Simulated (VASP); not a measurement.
# zigzag Ti chain, bond 2.395 A: fixed spin moments, part 4 of 5

What does it cost to change the moment of zigzag Ti chain, bond 2.395 A?

VASP 6.6.1, plane waves and PAW; the level of theory is named at each step.

Still holding for the runs below: A U on the itinerant d states of such a compound is hard to justify; it moves the bands at the Fermi level and favours large moments.

So far. Step 4 (Fixed spin moment, fixed moment 1.25): Energy at zero smearing: -2.42457 eV.

## Step 5: Fixed spin moment, fixed moment 2.5

Level of this step: PBE, DFT+U (Ti d 5 eV), spin-polarised, total moment fixed; plane waves and PAW (Ti) (VASP).

Contents of INCAR:

```
SYSTEM = Ti
PREC = Normal
ENCUT = 350
EDIFF = 1E-06
NELM = 150
ISMEAR = 1
SIGMA = 0.1
LREAL = .FALSE.
ALGO = Normal
GGA = PE
NBANDS = 11
ISPIN = 2
MAGMOM = 1.25 1.25
LDAU = .TRUE.
LDAUTYPE = 2
LDAUL = 2
LDAUU = 5
LDAUJ = 0
LDAUPRINT = 1
LASPH = .TRUE.
LMAXMIX = 4
LORBIT = 11
LWAVE = .FALSE.
LCHARG = .FALSE.
KPAR = 2
AMIX = 0.2
BMIX = 1E-04
AMIX_MAG = 0.8
BMIX_MAG = 1E-04
NUPDOWN = 2.5
```

Contents of POSCAR:

```
Ti
1.0
   12.0000000000      0.0000000000      0.0000000000
    0.0000000000     12.0000000000      0.0000000000
    0.0000000000      0.0000000000      2.8740000000
Ti
2
Direct
    0.4201666667      0.5000000000      0.0000000000
    0.5798333333      0.5000000000      0.5000000000
```

Contents of KPOINTS:

```
Automatic mesh
0
Gamma
1 1 21
0 0 0
```

The projector-augmented-wave data sets are Ti (PBE family, release 64).

On the command line:

```bash
$ mpirun -np 2 vasp_std
```

The log of the run:

```text
[... set-up lines as in an earlier step ...]
 entering main loop
       N       E                     dE             d eps       ncg     rms          rms(c)
DAV:   1     0.245922393546E+02    0.24592E+02   -0.15066E+03   484   0.302E+02
DAV:   2    -0.117173676117E+01   -0.25764E+02   -0.22347E+02   685   0.630E+01
DAV:   3    -0.332443620703E+01   -0.21527E+01   -0.19940E+01   674   0.205E+01
DAV:   4    -0.340672584473E+01   -0.82290E-01   -0.81082E-01   739   0.410E+00
[...]
DAV:   8    -0.227025089149E+01   -0.56362E-01   -0.40463E-01   659   0.274E+00    0.136E+00
DAV:   9    -0.233899678617E+01   -0.68746E-01   -0.23934E-01   693   0.184E+00    0.981E-01
DAV:  10    -0.241080267338E+01   -0.71806E-01   -0.39421E-01   639   0.232E+00    0.687E-01
[... 130 further cycles ...]
DAV: 141    -0.249349048656E+01   -0.28518E-01   -0.81497E-02   675   0.117E+00    0.328E-01
DAV: 142    -0.249469345423E+01   -0.12030E-02   -0.22732E-03   548   0.291E-01    0.335E-01
DAV: 143    -0.248975955209E+01    0.49339E-02   -0.39365E-03   647   0.227E-01    0.340E-01
DAV: 144    -0.248955939897E+01    0.20015E-03   -0.50561E-05   528   0.533E-02    0.338E-01
[...]
DAV: 148    -0.249199291919E+01    0.47166E-02   -0.30159E-03   643   0.187E-01    0.333E-01
DAV: 149    -0.249267401677E+01   -0.68110E-03   -0.65775E-04   606   0.102E-01    0.335E-01
DAV: 150    -0.249034877230E+01    0.23252E-02   -0.48929E-04   648   0.973E-02
 -----------------------------------------------------------------------------
|                                                                             |
|           W    W    AA    RRRRR   N    N  II  N    N   GGGG   !!!           |
|           W    W   A  A   R    R  NN   N  II  NN   N  G    G  !!!           |
|           W    W  A    A  R    R  N N  N  II  N N  N  G       !!!           |
|           W WW W  AAAAAA  RRRRR   N  N N  II  N  N N  G  GGG   !            |
|           WW  WW  A    A  R   R   N   NN  II  N   NN  G    G                |
|           W    W  A    A  R    R  N    N  II  N    N   GGGG   !!!           |
|                                                                             |
|     The electronic self-consistency was not achieved in the given           |
|     number of steps (NELM). The forces and other quantities evaluated       |
|     might not be reliable so examine the results carefully. If you find     |
|     spurious results, we suggest increasing NELM, if you were close to      |
|     convergence or switching to a different ALGO or adjusting the           |
|     density mixing parameters otherwise.                                    |
|                                                                             |
 -----------------------------------------------------------------------------

   1 F= -.24903488E+01 E0= -.24909703E+01  d E =0.186460E-02  mag=     2.5000
```

Wall time 5.5 min (2 MPI ranks of AMD EPYC 7R43, shared host); peak memory 0.49 GiB.

From OUTCAR (step 5):

```text
atom =   1  type =  1  l = 2

 onsite density matrix

spin component  1
[... 10 lines left out ...]
  0.0000  0.0035  0.0000  0.0000  0.0000
  0.0000  0.0000  0.3191  0.0000 -0.1805
  0.0000  0.0000  0.0000  0.0628  0.0000
  0.0000  0.0000 -0.1805  0.0000  0.1199

 occupancies and eigenvectors

  o =  0.0035  v =  0.0000  0.0000  0.0000  0.0000  0.0000  0.0000  1.0000  0.0000  0.0000  0.0000      0.0000  0.0000  0.0000  0.0000  0.0000  0.0000  0.0000  0.0000  0.0000  0.0000
  o =  0.0134  v =  0.0000  0.0000  0.0000  0.0000  0.0000  0.0000  0.0000 -0.5084  0.0000 -0.8611      0.0000  0.0000  0.0000  0.0000  0.0000  0.0000  0.0000  0.0000  0.0000  0.0000
  o =  0.0393  v =  0.0000  0.0000  0.0000  0.0000  0.0000  1.0000  0.0000  0.0000  0.0000  0.0000      0.0000  0.0000  0.0000  0.0000  0.0000  0.0000  0.0000  0.0000  0.0000  0.0000
  o =  0.0628  v =  0.0000  0.0000  0.0000  0.0000  0.0000  0.0000  0.0000  0.0000  1.0000  0.0000      0.0000  0.0000  0.0000  0.0000  0.0000  0.0000  0.0000  0.0000  0.0000  0.0000
  o =  0.1409  v =  1.0000  0.0000  0.0000  0.0000  0.0000  0.0000  0.0000  0.0000  0.0000  0.0000      0.0000  0.0000  0.0000  0.0000  0.0000  0.0000  0.0000  0.0000  0.0000  0.0000
  o =  0.1626  v =  0.0000  0.0000 -0.9793  0.0000 -0.2024  0.0000  0.0000  0.0000  0.0000  0.0000      0.0000  0.0000  0.0000  0.0000  0.0000  0.0000  0.0000  0.0000  0.0000  0.0000
  o =  0.2324  v =  0.0000  0.0000 -0.2024  0.0000  0.9793  0.0000  0.0000  0.0000  0.0000  0.0000      0.0000  0.0000  0.0000  0.0000  0.0000  0.0000  0.0000  0.0000  0.0000  0.0000
  o =  0.4256  v =  0.0000  0.0000  0.0000  0.0000  0.0000  0.0000  0.0000 -0.8611  0.0000  0.5084      0.0000  0.0000  0.0000  0.0000  0.0000  0.0000  0.0000  0.0000  0.0000  0.0000
  o =  0.5112  v =  0.0000  1.0000  0.0000  0.0000  0.0000  0.0000  0.0000  0.0000  0.0000  0.0000      0.0000  0.0000  0.0000  0.0000  0.0000  0.0000  0.0000  0.0000  0.0000  0.0000
  o =  0.7180  v =  0.0000  0.0000  0.0000  1.0000  0.0000  0.0000  0.0000  0.0000  0.0000  0.0000      0.0000  0.0000  0.0000  0.0000  0.0000  0.0000  0.0000  0.0000  0.0000  0.0000

atom =   2  type =  1  l = 2

 onsite density matrix

spin component  1

spin component  2

 occupancies and eigenvectors

 spin component 1
 k-point     1 :       0.0000    0.0000    0.0000
  band No.  band energies     occupation
      1      -6.7162      1.00000
      2      -5.1589      1.00000
      3      -4.7808      1.00000
      4      -3.7104      1.00000
      5      -3.2342      1.01812
      6      -2.8016     -0.00068
      7      -2.6503     -0.00000
      8      -2.0553     -0.00000
      9      -1.8066     -0.00000
     10      -1.7556     -0.00000
    ...

 k-point     2 :       0.0000    0.0000    0.0476
  band No.  band energies     occupation
      1      -6.6642      1.00000
      2      -5.2055      1.00000
      3      -4.7200      1.00000
      4      -3.7423      1.00000
      5      -3.2133      1.02761
      6      -2.8977     -0.02053
      7      -2.5905     -0.00000
      8      -2.0794     -0.00000
      9      -1.7668     -0.00000
     10      -1.6662     -0.00000
    ...

  Total        6.0503758      0.0181755      5.7449388      0.0000000      0.0000000      0.0000000
  in kB       23.4230625      0.0703636     22.2406122      0.0000000      0.0000000      0.0000000
  external PRESSURE =      15.2446794 kB  Pullay stress =       0.0000000 kB

 POSITION                                       TOTAL-FORCE (eV/Angst)
 -----------------------------------------------------------------------------------
      5.04200      6.00000      0.00000        -3.025633      0.000000      0.000000
      6.95800      6.00000      1.43700         3.025633      0.000000      0.000000
 -----------------------------------------------------------------------------------
    total drift:                                0.000000     -0.000000     -0.000000

  FREE ENERGIE OF THE ION-ELECTRON SYSTEM (eV)
  ---------------------------------------------------
  free  energy   TOTEN  =        -2.4903487723 eV

  energy  without entropy=       -2.4922133674  energy(sigma->0) =       -2.49097030

 magnetization (x)
# of ion       s       p       d       tot
------------------------------------------
    1       -0.000   0.029   1.219   1.248
    2       -0.000   0.029   1.219   1.248
--------------------------------------------------
tot         -0.001   0.058   2.439   2.496

[... 9 parts as in an earlier step ...]

[... 15 further parts left out ...]
[key lines of the parts left out:]
E-fermi :  -2.7193
```

The electronic loop did not meet EDIFF within NELM cycles, so this run is left out of the comparison.

## Step 6: Fixed spin moment, fixed moment 3.76

Changes to INCAR since step 5:

```diff
@@ -12,3 +12,3 @@
 ISPIN = 2
-MAGMOM = 1.25 1.25
+MAGMOM = 1.88 1.88
 LDAU = .TRUE.
@@ -29,2 +29,2 @@
 BMIX_MAG = 1E-04
-NUPDOWN = 2.5
+NUPDOWN = 3.76
```

POSCAR is that of step 5.

KPOINTS is that of step 5.

On the command line:

```bash
$ mpirun -np 2 vasp_std
```

The log of the run:

```text
[... set-up lines as in an earlier step ...]
 entering main loop
       N       E                     dE             d eps       ncg     rms          rms(c)
DAV:   1     0.255742853768E+02    0.25574E+02   -0.15210E+03   484   0.304E+02
DAV:   2    -0.105969298081E+01   -0.26634E+02   -0.23839E+02   679   0.657E+01
DAV:   3    -0.328748554569E+01   -0.22278E+01   -0.20852E+01   699   0.210E+01
DAV:   4    -0.336568810942E+01   -0.78203E-01   -0.77460E-01   734   0.396E+00
[...]
DAV:   8    -0.255873149113E+01   -0.39728E-01   -0.45499E-01   747   0.310E+00    0.105E+00
DAV:   9    -0.259230267677E+01   -0.33571E-01   -0.79394E-02   655   0.114E+00    0.750E-01
DAV:  10    -0.263621500030E+01   -0.43912E-01   -0.89576E-02   676   0.124E+00    0.526E-01
[... 130 further cycles ...]
DAV: 141    -0.260963058103E+01    0.78686E-03   -0.56947E-04   652   0.642E-02    0.120E-01
DAV: 142    -0.260958680413E+01    0.43777E-04   -0.14807E-05   579   0.239E-02    0.122E-01
DAV: 143    -0.260971444305E+01   -0.12764E-03   -0.11764E-05   580   0.132E-02    0.119E-01
DAV: 144    -0.260953341235E+01    0.18103E-03   -0.29234E-05   634   0.173E-02    0.123E-01
[...]
DAV: 148    -0.260382149435E+01   -0.24533E-03   -0.42821E-05   511   0.513E-02    0.205E-01
DAV: 149    -0.260355878909E+01    0.26271E-03   -0.23660E-05   706   0.142E-02    0.206E-01
DAV: 150    -0.260349709132E+01    0.61698E-04   -0.18641E-06   474   0.698E-03
 [... a notice as in an earlier step ...]

   1 F= -.26034971E+01 E0= -.26021605E+01  d E =-.400970E-02  mag=     3.7600
```

It took 4.7 min on 2 MPI ranks; peak memory 0.49 GiB.

OUTCAR, selected parts (step 6):

```text
atom =   1  type =  1  l = 2

 onsite density matrix

spin component  1

  0.3629  0.0000  0.0000  0.0000  0.0000
  0.0000  0.3582  0.0000  0.0000  0.0000
  0.0000  0.0000  0.3535  0.0000 -0.0541
  0.0000  0.0000  0.0000  0.7694  0.0000
  0.0000  0.0000 -0.0541  0.0000  0.1686

spin component  2

  0.0865  0.0000  0.0000  0.0000  0.0000
  0.0000  0.0433  0.0000  0.0000  0.0000
  0.0000  0.0000  0.1051  0.0000 -0.0411
  0.0000  0.0000  0.0000  0.0077  0.0000
  0.0000  0.0000 -0.0411  0.0000  0.0205

 occupancies and eigenvectors

  o =  0.0038  v =  0.0000  0.0000  0.0000  0.0000  0.0000  0.0000  0.0000 -0.3761  0.0000 -0.9266      0.0000  0.0000  0.0000  0.0000  0.0000  0.0000  0.0000  0.0000  0.0000  0.0000
  o =  0.0077  v =  0.0000  0.0000  0.0000  0.0000  0.0000  0.0000  0.0000  0.0000  1.0000  0.0000      0.0000  0.0000  0.0000  0.0000  0.0000  0.0000  0.0000  0.0000  0.0000  0.0000
  o =  0.0433  v =  0.0000  0.0000  0.0000  0.0000  0.0000  0.0000  1.0000  0.0000  0.0000  0.0000      0.0000  0.0000  0.0000  0.0000  0.0000  0.0000  0.0000  0.0000  0.0000  0.0000
  o =  0.0865  v =  0.0000  0.0000  0.0000  0.0000  0.0000  1.0000  0.0000  0.0000  0.0000  0.0000      0.0000  0.0000  0.0000  0.0000  0.0000  0.0000  0.0000  0.0000  0.0000  0.0000
  o =  0.1217  v =  0.0000  0.0000  0.0000  0.0000  0.0000  0.0000  0.0000 -0.9266  0.0000  0.3761      0.0000  0.0000  0.0000  0.0000  0.0000  0.0000  0.0000  0.0000  0.0000  0.0000
  o =  0.1539  v =  0.0000  0.0000 -0.2618  0.0000 -0.9651  0.0000  0.0000  0.0000  0.0000  0.0000      0.0000  0.0000  0.0000  0.0000  0.0000  0.0000  0.0000  0.0000  0.0000  0.0000
  o =  0.3582  v =  0.0000  1.0000  0.0000  0.0000  0.0000  0.0000  0.0000  0.0000  0.0000  0.0000      0.0000  0.0000  0.0000  0.0000  0.0000  0.0000  0.0000  0.0000  0.0000  0.0000
  o =  0.3629  v =  1.0000  0.0000  0.0000  0.0000  0.0000  0.0000  0.0000  0.0000  0.0000  0.0000      0.0000  0.0000  0.0000  0.0000  0.0000  0.0000  0.0000  0.0000  0.0000  0.0000
  o =  0.3682  v =  0.0000  0.0000 -0.9651  0.0000  0.2618  0.0000  0.0000  0.0000  0.0000  0.0000      0.0000  0.0000  0.0000  0.0000  0.0000  0.0000  0.0000  0.0000  0.0000  0.0000
  o =  0.7694  v =  0.0000  0.0000  0.0000  1.0000  0.0000  0.0000  0.0000  0.0000  0.0000  0.0000      0.0000  0.0000  0.0000  0.0000  0.0000  0.0000  0.0000  0.0000  0.0000  0.0000

atom =   2  type =  1  l = 2

 onsite density matrix

spin component  1

spin component  2

 occupancies and eigenvectors

 spin component 1
 k-point     1 :       0.0000    0.0000    0.0000
  band No.  band energies     occupation
    ...
      2      -5.8708      1.00000
      3      -5.8187      1.00000
      4      -4.4292      1.00000
      5      -3.4173      1.00000
      6      -3.1729      1.00044
      7      -2.5910     -0.00005
      8      -2.3461     -0.00000
      9      -2.2112     -0.00000
     10      -2.1265     -0.00000
     11      -2.0785     -0.00000

 k-point     2 :       0.0000    0.0000    0.0476
  band No.  band energies     occupation
    ...
      2      -5.8610      1.00000
      3      -5.8126      1.00000
      4      -4.4268      1.00000
      5      -3.3542      1.00000
      6      -3.1483      1.00139
      7      -2.6842     -0.00424
      8      -2.3610     -0.00000
      9      -2.3296     -0.00000
     10      -2.1490     -0.00000
     11      -2.0059     -0.00000

  Total        4.8060780     -0.0690808      6.2436441      0.0000000      0.0000000      0.0000000
  in kB       18.6059626     -0.2674352     24.1712697      0.0000000      0.0000000      0.0000000
  external PRESSURE =      14.1699324 kB  Pullay stress =       0.0000000 kB

 POSITION                                       TOTAL-FORCE (eV/Angst)
 -----------------------------------------------------------------------------------
      5.04200      6.00000      0.00000        -2.632977      0.000000      0.000000
      6.95800      6.00000      1.43700         2.632977      0.000000      0.000000
 -----------------------------------------------------------------------------------
    total drift:                               -0.000000     -0.000000     -0.000000

  FREE ENERGIE OF THE ION-ELECTRON SYSTEM (eV)
  ---------------------------------------------------
  free  energy   TOTEN  =        -2.6034970913 eV

  energy  without entropy=       -2.5994873894  energy(sigma->0) =       -2.60216052

 magnetization (x)
# of ion       s       p       d       tot
------------------------------------------
    1        0.043   0.100   1.723   1.865
    2        0.043   0.100   1.723   1.865
--------------------------------------------------
tot          0.085   0.199   3.446   3.731

[... 9 parts as in an earlier step ...]

[... 15 further parts left out ...]
[key lines of the parts left out:]
E-fermi :  -2.5070
```

The electronic loop did not meet EDIFF within NELM cycles, so this run is left out of the comparison.

## Step 7: Fixed spin moment, fixed moment 5.01

Changes to INCAR since step 6:

```diff
@@ -12,3 +12,3 @@
 ISPIN = 2
-MAGMOM = 1.88 1.88
+MAGMOM = 2.5 2.5
 LDAU = .TRUE.
@@ -29,2 +29,2 @@
 BMIX_MAG = 1E-04
-NUPDOWN = 3.76
+NUPDOWN = 5.01
```

POSCAR is that of step 6.

KPOINTS is that of step 6.

On the command line:

```bash
$ mpirun -np 2 vasp_std
```

The log of the run:

```text
[... set-up lines as in an earlier step ...]
 entering main loop
       N       E                     dE             d eps       ncg     rms          rms(c)
DAV:   1     0.269472692263E+02    0.26947E+02   -0.15540E+03   484   0.309E+02
DAV:   2    -0.776270995414E+00   -0.27724E+02   -0.25278E+02   669   0.682E+01
DAV:   3    -0.319348983804E+01   -0.24172E+01   -0.22850E+01   680   0.222E+01
DAV:   4    -0.328932252030E+01   -0.95833E-01   -0.93643E-01   758   0.432E+00
[...]
DAV:  36    -0.287974367610E+01   -0.11328E-04   -0.55671E-05   573   0.479E-02    0.110E-02
DAV:  37    -0.287974026380E+01    0.34123E-05   -0.43392E-05   697   0.268E-02    0.100E-02
DAV:  38    -0.287973953000E+01    0.73380E-06   -0.37668E-06   592   0.978E-03
   1 F= -.28797395E+01 E0= -.28794861E+01  d E =-.760258E-03  mag=     5.0100
```

Elapsed: 62 s, on 2 MPI ranks; peak memory 0.47 GiB; 2 min of CPU time.

From OUTCAR (step 7):

```text
  Total        5.7724181     -0.0017071      7.1845387      0.0000000      0.0000000      0.0000000
  in kB       22.3469939     -0.0066088     27.8137928      0.0000000      0.0000000      0.0000000
  external PRESSURE =      16.7180593 kB  Pullay stress =       0.0000000 kB

 POSITION                                       TOTAL-FORCE (eV/Angst)
 -----------------------------------------------------------------------------------
      5.04200      6.00000      0.00000        -3.001239      0.000000      0.000000
      6.95800      6.00000      1.43700         3.001239      0.000000      0.000000
 -----------------------------------------------------------------------------------
    total drift:                                0.000000     -0.000000     -0.000000

  FREE ENERGIE OF THE ION-ELECTRON SYSTEM (eV)
  ---------------------------------------------------
  free  energy   TOTEN  =        -2.8797395300 eV

  energy  without entropy=       -2.8789792716  energy(sigma->0) =       -2.87948611

 magnetization (x)
# of ion       s       p       d       tot
------------------------------------------
    1        0.067   0.212   2.084   2.363
    2        0.067   0.212   2.084   2.363
--------------------------------------------------
tot          0.133   0.424   4.169   4.726

[... 2 parts as in an earlier step ...]

[... 1 further part left out ...]
[key lines of the parts left out:]
E-fermi :  -2.5297
```

Spin moment in the PAW sphere by atom:

```
atom  spin moment in the PAW sphere (μB)
 Ti1                                2.36
 Ti2                                2.36
```

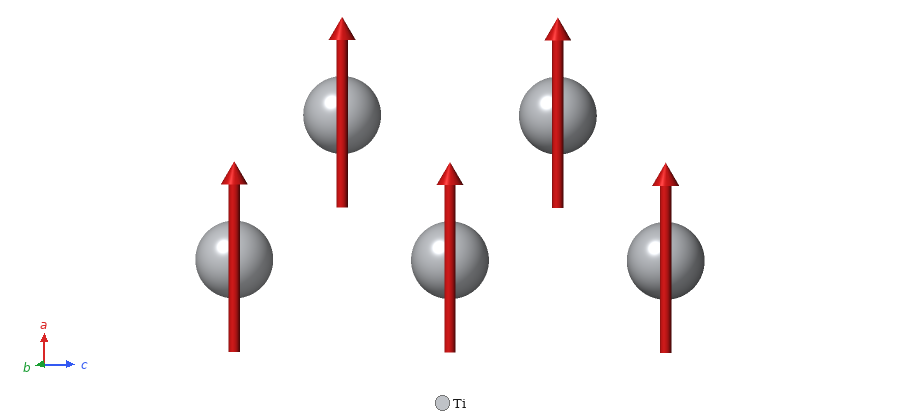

Spin moment in the PAW sphere as arrows, the longest 2.36 μB. Up and down stand for the sign. Arrows give size and sign along the axis of quantisation, drawn up and down the page. 1×1×2 cells are drawn. Some periodic images of atoms are drawn too.

Energy at zero smearing: -2.87949 eV.

## Going back to the run that failed

The single point in step 5 didn't reach self-consistency in the 150 steps that NELM allowed. Late in its longest cycle it stood at:

```text
DAV: 148    -0.249199291919E+01    0.47166E-02   -0.30159E-03   643   0.187E-01    0.333E-01
DAV: 149    -0.249267401677E+01   -0.68110E-03   -0.65775E-04   606   0.102E-01    0.335E-01
DAV: 150    -0.249034877230E+01    0.23252E-02   -0.48929E-04   648   0.973E-02
```

VASP says so:

```text
 -----------------------------------------------------------------------------
|                                                                             |
|           W    W    AA    RRRRR   N    N  II  N    N   GGGG   !!!           |
|           W    W   A  A   R    R  NN   N  II  NN   N  G    G  !!!           |
|           W    W  A    A  R    R  N N  N  II  N N  N  G       !!!           |
|           W WW W  AAAAAA  RRRRR   N  N N  II  N  N N  G  GGG   !            |
|           WW  WW  A    A  R   R   N   NN  II  N   NN  G    G                |
|           W    W  A    A  R    R  N    N  II  N    N   GGGG   !!!           |
|                                                                             |
|     The electronic self-consistency was not achieved in the given           |
|     number of steps (NELM). The forces and other quantities evaluated       |
|     might not be reliable so examine the results carefully. If you find     |
|     spurious results, we suggest increasing NELM, if you were close to      |
|     convergence or switching to a different ALGO or adjusting the           |
|     density mixing parameters otherwise.                                    |
|                                                                             |
 -----------------------------------------------------------------------------
```

The first run and the new tries:

| run | outcome | wall time |
| --- | --- | --- |
| first run | not converged after 150 cycles | 5.5 min |
| the same settings | not converged after 150 cycles | 3.2 min |
| more electronic steps | not converged after 400 cycles | 7.5 min |
| gentler mixing of the density and more electronic steps | not converged after 400 cycles | 8 min |
| direct minimisation of the orbitals in place of density mixing and more electronic steps | converged after 70 cycles | 95 s |

The first run was on 2 MPI ranks of AMD EPYC 7R43 (Zen 3), shared host. The new runs used another build of VASP 6.6.1, on 4 MPI ranks of AMD EPYC (Zen 3) in a virtual machine, shared host. The input that worked differs from the first in these lines:

```diff
-NELM = 150
+NELM = 400
-ALGO = Normal
+ALGO = All
-KPAR = 2
+KPAR = 4
+ISEARCH = 1
```

KPAR shares the k points among the ranks. Started by `mpirun -np 4 vasp_std`, it ends with:

```text
SDA:  70    -0.268438059613E+01   -0.48520E-06   -0.49261E-06   121   0.104E-05   0.142E-05
 gam= 0.000 g(H,U,f)=  0.349E-06 0.324E-06 0.364E-06 ort(H,U,f) = 0.329E-06 0.432E-06 0.655E-06
 gam= 0.000 trial= 0.487  step=  0.6361 mean=  0.4871
 final diagonalization occupied
   1 F= -.26843806E+01 E0= -.26850080E+01  d E =0.188213E-02  mag=     2.5000
```

Among its results: energy -2.6850 eV; no gap; moment of the cell 2.500 μB. The atoms that started with a large moment end with +1.26 and +1.26 μB. A cycle that is hard to converge can have several self-consistent states close together, and this doesn't show that it found the lowest.

Other runs above failed in the same way:

| run | what worked | outcome | wall time, on various hosts |
| --- | --- | --- | --- |
| PBE+U single point, MAGMOM 1.88 1.88 (step 6) | gentler mixing of the density and more electronic steps | converged after 44 cycles; energy -2.9248 eV; no gap; moment of the cell 3.760 μB | 4.7 min (2 ranks) → 39 s (4 ranks) |

[end of part 4 of 5]

[Lines on the potential files, build, host, timing and source positions are cut from VASP's logs without a mark.]

[Logs are printed without paths, hosts, clocks, repeated set-up lines and the standing remarks that a program may print on its own settings, such as how far it seeks lower states.]

[Hosts, paths, dates, database ids (printed as entryN), source tags and the programs' standing remarks are cut or masked in the printed files.]

[Runs that stopped without an error message from VASP are left out.]

[In band tables of VASP the shares of atoms and orbitals are scaled to a sum of 1 inside the atoms' spheres.]
